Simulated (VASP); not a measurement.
Workfunction calculation of TiC (part 2 of 2)

TiC (slab, 4 atoms in the cell); Kohn-Sham DFT of a periodic cell, LDA, VASP PAW LDA potentials, recommended, no spin polarisation (VASP 6.6.1); cutoff 300 eV, 4×4×1 k-mesh, methfessel-paxton of 0.1 eV. The structure derives from an entry of the Crystallography Open Database.

Geometry of the input (Å; fractional positions):
```
3.0537  0.0000  0.0000
-0.0000  3.0537  0.0000
0.0000  0.0000  12.1593
Ti 0.5000  0.5000  0.4112
Ti 0.0000  0.0000  0.5888
C  0.0000  0.0000  0.4112
C  0.5000  0.5000  0.5888
```

**Parts of OUTCAR, continued**
```
   k-points           NKPTS =      6   k-points in BZ     NKDIM =      6   number of bands    NBANDS=     20
   number of dos      NEDOS =    301   number of ions     NIONS =      4
   total plane-waves  NPLWV =  22680
   dimension x,y,z NGX =    18 NGY =   18 NGZ =   70
   dimension x,y,z NGXF=    36 NGYF=   36 NGZF=  140
   ions per type =               2   2
   NGX,Y,Z   is equivalent  to a cutoff of   9.80,  9.80,  9.57 a.u.
   NGXF,Y,Z  is equivalent  to a cutoff of  19.60, 19.60, 19.14 a.u.
 SYSTEM =  TiC
   PREC   = accura    normal or accurate (medium, high low for compatibility)
   ISTART =      0    job   : 0-new  1-cont  2-samecut
   ICHARG =      2    charge: 1-file 2-atom 10-const
   ISPIN  =      1    spin polarized calculation?
   LNONCOLLINEAR =      F non collinear calculations
   LSORBIT =      F    spin-orbit coupling
   LASPH  =      T    aspherical Exc in radial PAW
   ENCUT  =  300.0 eV  22.05 Ry    4.70 a.u.   4.31  4.31 17.17*2*pi/ulx,y,z
   NELM   =    100;   NELMIN=  2; NELMDL= -5     # of ELM steps
   EDIFF  = 0.1E-06   stopping-criterion for ELM
   LREAL  =      F    real-space projection
   EDIFFG = 0.1E-05   stopping-criterion for IOM
   NSW    =      0    number of steps for IOM
   IBRION =     -1    ionic relax: 0-MD 1-quasi-New 2-CG
   NFREE  =      0    steps in history (QN), initial steepest desc. (CG)
   ISIF   =      2    stress and relaxation
   ISYM   =      2    0-nonsym 1-usesym 2-fastsym
   POTIM  = 0.5000    time-step for ionic-motion
   TEBEG  =    0.0;   TEEND  =   0.0 temperature during run
   PSTRESS=    0.0 pullay stress
   NELECT =      32.0000    total number of electrons
   NUPDOWN=      -1.0000    fix difference up-down
   EMIN   =  10.00;   EMAX   =-10.00  energy-range for DOS
   EFERMI =   0.00;   METHOD = LEGACY
   ISMEAR =     1;   SIGMA  =   0.10  broadening in eV -4-tet -1-fermi 0-gaus
   EFERMI_NEDOS =   21; number of points for ismear=-14 and -15
   IALGO  =     68    algorithm
   IMIX   =      4    mixing-type and parameters
     AMIX     =   0.40;   BMIX     =  1.00
     AMIX_MAG =   1.60;   BMIX_MAG =  1.00
  volume/ion in A,a.u.               =      28.35       191.29
  Fermi-wavevector in a.u.,A,eV,Ry     =   1.073833  2.029250 15.689106  1.153117
  Thomas-Fermi vector in A             =   2.209644
   LORBIT       =      0    0 simple, 1 ext, 2 COOP (PROOUT), +10 PAW based schemes
   GGA     = CA    functional components
   LHFCALC =     F    Hartree Fock is set to
   AEXX    =    0.0000 exact exchange contribution
   IVDW    =     0    specifies the selected vdW correction
   LEPSILON=     F    determine dielectric tensor
   LRPA    =     F    only Hartree local field effects (RPA)
 non-spin polarized calculation
 RMM-DIIS sequential band-by-band and
 Methfessel and Paxton  Order N= 1 SIGMA  =   0.10
  energy-cutoff  :      300.00
  volume of cell :      113.39
 maximum number of plane-waves:      1364
 NGX is ok and might be reduce to    18
   NGX =  9   NGY =  9   NGZ = 35

 number of electron      32.0000049 magnetization

 dipolmoment           0.000000      0.000000     -0.000000 electrons x Angstroem

 Free energy of the ion-electron system (eV)
  ---------------------------------------------------
  ext. energy  EPLUGINS =         0.00000000
  ---------------------------------------------------
  free energy    TOTEN  =       -38.32116041 eV

  energy without entropy =      -38.31303594  energy(sigma->0) =      -38.31845225

 E-fermi :   0.8742     XC(G=0):  -6.1152

 val. band max:        0.8594062116   @ k =   0.5000   0.5000   0.0000
 cond. band min:       0.8838395587   @ k =   0.0000   0.0000   0.0000
 fundamental gap:      0.0244333471
 Fermi energy:         0.8742264226

 k-point     1 :       0.0000    0.0000    0.0000
  band No.  band energies     occupation
      1     -55.2083      2.00000
      2     -55.1547      2.00000
      3     -32.1566      2.00000
      4     -31.9304      2.00000
      5     -31.6839      2.00000
      6     -31.6839      2.00000
      7     -31.5958      2.00000
      8     -31.5958      2.00000
      9     -10.3250      2.00000
     10      -9.0354      2.00000
     11      -1.8794      2.00000
     12      -1.1152      2.00000
     13      -0.2621      2.00000
     14       0.8541      1.33313
     15       0.8541      1.33313
     16       0.8838      0.83812
     17       1.4482     -0.00000
     18       1.9436     -0.00000
     19       1.9436     -0.00000
     20       2.8608     -0.00000

 k-point     2 :       0.2500    0.0000    0.0000
  band No.  band energies     occupation
      1     -55.1872      2.00000
      2     -55.1492      2.00000
      3     -32.1269      2.00000
      4     -31.9843      2.00000
      5     -31.7748      2.00000
      6     -31.7312      2.00000
      7     -31.6525      2.00000
      8     -31.5902      2.00000
      9      -9.4632      2.00000
     10      -8.3292      2.00000
     11      -2.4759      2.00000
     12      -2.0114      2.00000
     13      -1.1472      2.00000
     14      -1.0099      2.00000
     15      -0.7126      2.00000
     16      -0.4899      2.00000
     17       1.9930     -0.00000
     18       2.1601     -0.00000
     19       2.8872      0.00000
     20       2.9933      0.00000

 k-point     3 :       0.5000    0.0000    0.0000
  band No.  band energies     occupation
      1     -55.1549      2.00000
      2     -55.1549      2.00000
      3     -32.0871      2.00000
      4     -32.0871      2.00000
      5     -31.8444      2.00000
      6     -31.8444      2.00000
      7     -31.6030      2.00000
      8     -31.6030      2.00000
      9      -7.8039      2.00000
     10      -7.8039      2.00000
     11      -3.7702      2.00000
     12      -3.7702      2.00000
     13      -1.6094      2.00000
     14      -1.6094      2.00000
     15      -1.5678      2.00000
     16      -1.5678      2.00000
     17       2.8047     -0.00000
     18       2.8047     -0.00000
     19       3.1015      0.00000
     20       3.1235      0.00000

 k-point     4 :       0.2500    0.2500    0.0000
  band No.  band energies     occupation
      1     -55.1684      2.00000
      2     -55.1415      2.00000
      3     -32.0942      2.00000
      4     -31.9857      2.00000
      5     -31.8108      2.00000
      6     -31.7547      2.00000
      7     -31.7223      2.00000
      8     -31.6961      2.00000
      9      -8.9207      2.00000
     10      -8.0705      2.00000
     11      -2.5029      2.00000
     12      -2.2709      2.00000
     13      -1.7629      2.00000
     14      -1.4902      2.00000
     15      -0.7146      2.00000
     16      -0.3341      2.00000
     17       1.3928     -0.00000
     18       2.2326     -0.00000
     19       3.2705      0.00000
     20       4.0517      0.00000

 k-point     5 :       0.5000    0.2500    0.0000
  band No.  band energies     occupation
      1     -55.1417      2.00000
      2     -55.1417      2.00000
      3     -32.0464      2.00000
      4     -32.0464      2.00000
      5     -31.8659      2.00000
      6     -31.8659      2.00000
      7     -31.7197      2.00000
      8     -31.7197      2.00000
      9      -8.1033      2.00000
     10      -8.1033      2.00000
     11      -2.9287      2.00000
     12      -2.9287      2.00000
     13      -1.1911      2.00000
     14      -1.1911      2.00000
     15      -0.9042      2.00000
     16      -0.9042      2.00000
     17       1.7832     -0.00000
     18       1.7832     -0.00000
     19       3.5590      0.00000
     20       3.5630      0.00000

 k-point     6 :       0.5000    0.5000    0.0000
  band No.  band energies     occupation
      1     -55.1285      2.00000
      2     -55.1285      2.00000
      3     -31.9925      2.00000
      4     -31.9925      2.00000
      5     -31.9367      2.00000
      6     -31.9367      2.00000
      7     -31.7967      2.00000
      8     -31.7967      2.00000
      9      -8.4000      2.00000
     10      -8.4000      2.00000
     11      -2.0846      2.00000
     12      -2.0846      2.00000
     13      -0.3279      2.00000
     14      -0.3279      2.00000
     15       0.1754      2.00000
     16       0.1754      2.00000
     17       0.8594      1.24781
     18       0.8594      1.24781
     19       3.4313      0.00000
     20       3.4313      0.00000

------------------------ aborting loop because EDIFF is reached ----------------------------------------

  FORCE on cell =-STRESS in cart. coord.  units (eV):
  Direction    XX          YY          ZZ          XY          YZ          ZX
  --------------------------------------------------------------------------------------
  -------------------------------------------------------------------------------------
  Total       -8.8354832     -8.8354832     -5.7157059      0.0000000      0.0000000      0.0000000
  in kB     -124.8464941   -124.8464941    -80.7636469      0.0000000      0.0000000      0.0000000
  external PRESSURE =    -110.1522117 kB  Pullay stress =       0.0000000 kB

 VOLUME and BASIS-vectors are now :
 -----------------------------------------------------------------------------
  energy-cutoff  :      300.00
  volume of cell :      113.39
      direct lattice vectors                 reciprocal lattice vectors
     3.053711345  0.000000000  0.000000000     0.327470375  0.000000000  0.000000000
     0.000000000  3.053711345  0.000000000     0.000000000  0.327470375  0.000000000
     0.000000000  0.000000000 12.159300002     0.000000000  0.000000000  0.082241576

 POSITION                                       TOTAL-FORCE (eV/Angst)
 -----------------------------------------------------------------------------------
      1.52686      1.52686      5.00000         0.000000     -0.000000      1.538259
      0.00000      0.00000      7.15930        -0.000000     -0.000000     -1.538259
      0.00000      0.00000      5.00000        -0.000000      0.000000      0.125174
      1.52686      1.52686      7.15930        -0.000000     -0.000000     -0.125174
 -----------------------------------------------------------------------------------
    total drift:                                0.000000      0.000000      0.000000

  FREE ENERGIE OF THE ION-ELECTRON SYSTEM (eV)
  ---------------------------------------------------
  free  energy   TOTEN  =       -38.3211604112 eV

  energy  without entropy=      -38.3130359357  energy(sigma->0) =      -38.31845225

 vacuum level on the upper side and lower side of the slab         4.842         4.842
```

**CONTCAR**
```
TiC
   1.00000000000000
     3.0537113450000000    0.0000000000000000    0.0000000000000000
     0.0000000000000000    3.0537113450000000    0.0000000000000000
     0.0000000000000000    0.0000000000000000   12.1593000016000001
  Ti              C
     2     2
Direct
     0.5000000000000000    0.5000000000000000    0.4112078819999994
     0.0000000000000000    0.0000000000000000    0.5887921180000006
     0.0000000000000000    0.0000000000000000    0.4112078819999994
     0.5000000000000000    0.5000000000000000    0.5887921180000006

  0.00000000E+00  0.00000000E+00  0.00000000E+00
  0.00000000E+00  0.00000000E+00  0.00000000E+00
  0.00000000E+00  0.00000000E+00  0.00000000E+00
  0.00000000E+00  0.00000000E+00  0.00000000E+00
```

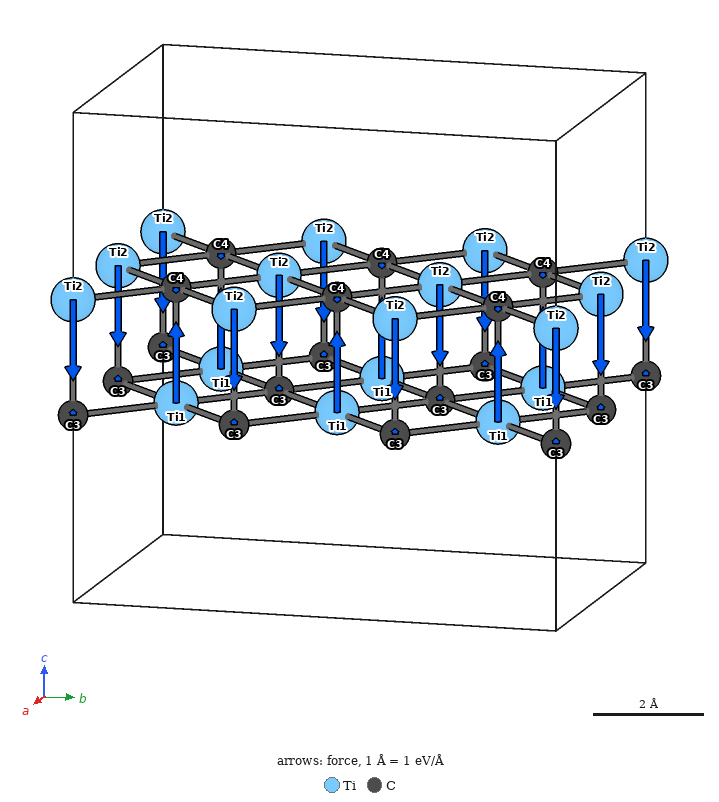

**Figure 1.** Forces on the atoms as blue arrows (ball-and-stick view of the 2 × 3 repeat of the cell, with the vacuum cut short, seen slightly off an axis; atoms are numbered from 1 in the order of the input). The largest act on Ti1, Ti2 (1.54 eV/Å). 

**Results in brief**

```csv
quantity,value
outcome,converged
electrons treated,32
free energy,−38.3212 eV
Fermi energy of the self-consistent step,0.874 eV
gap on the k-point mesh,none (metallic)
largest force (length of the vector),1.538 eV/Å
wall time,12 s (CPU time 22 s)
peak memory,0.12 GiB
```

**Remarks**

The k-point mesh may be coarse for a cell of this size, so the results may not be converged.

Hardware used: 2 MPI ranks of Intel Xeon Platinum 8375C (Ice Lake). The host was shared with other jobs.

Follow-up:

There is a fault in the input of the VASP run above. ENCUT = 300 eV lies below the default cutoff (ENMAX) of the C potential. An incomplete basis shows most in the stress, where it acts as a false pressure (Pulay stress), and so also in a relaxed cell. The usual choice for stresses is about 1.3 times the largest ENMAX.

The run was repeated with this line in the INCAR, and nothing else changed:

```
ENCUT = 520
```

|  | first run | second run |
| --- | --- | --- |
| pressure (GPa) | -11.02 | -8.15 |
| largest force on an atom (eV/Å) | 1.538 | 1.551 |

With the change the pressure rises by 2.87 GPa. As far as this setting goes, the second run's values are the better ones. The other settings and the input cell are as before, and weren't tested.

Both runs used VASP 6.6.1, the later one in a build with local bug fixes that don't change this comparison. The second took 24 s on one core of an Intel Xeon 6975P-C, on a shared host.

The run was launched with:

```sh
cat potpaw_LDA.64/Ti_sv/POTCAR potpaw_LDA.64/C/POTCAR > POTCAR
mpirun -np 2 vasp_std > vasp.out
```
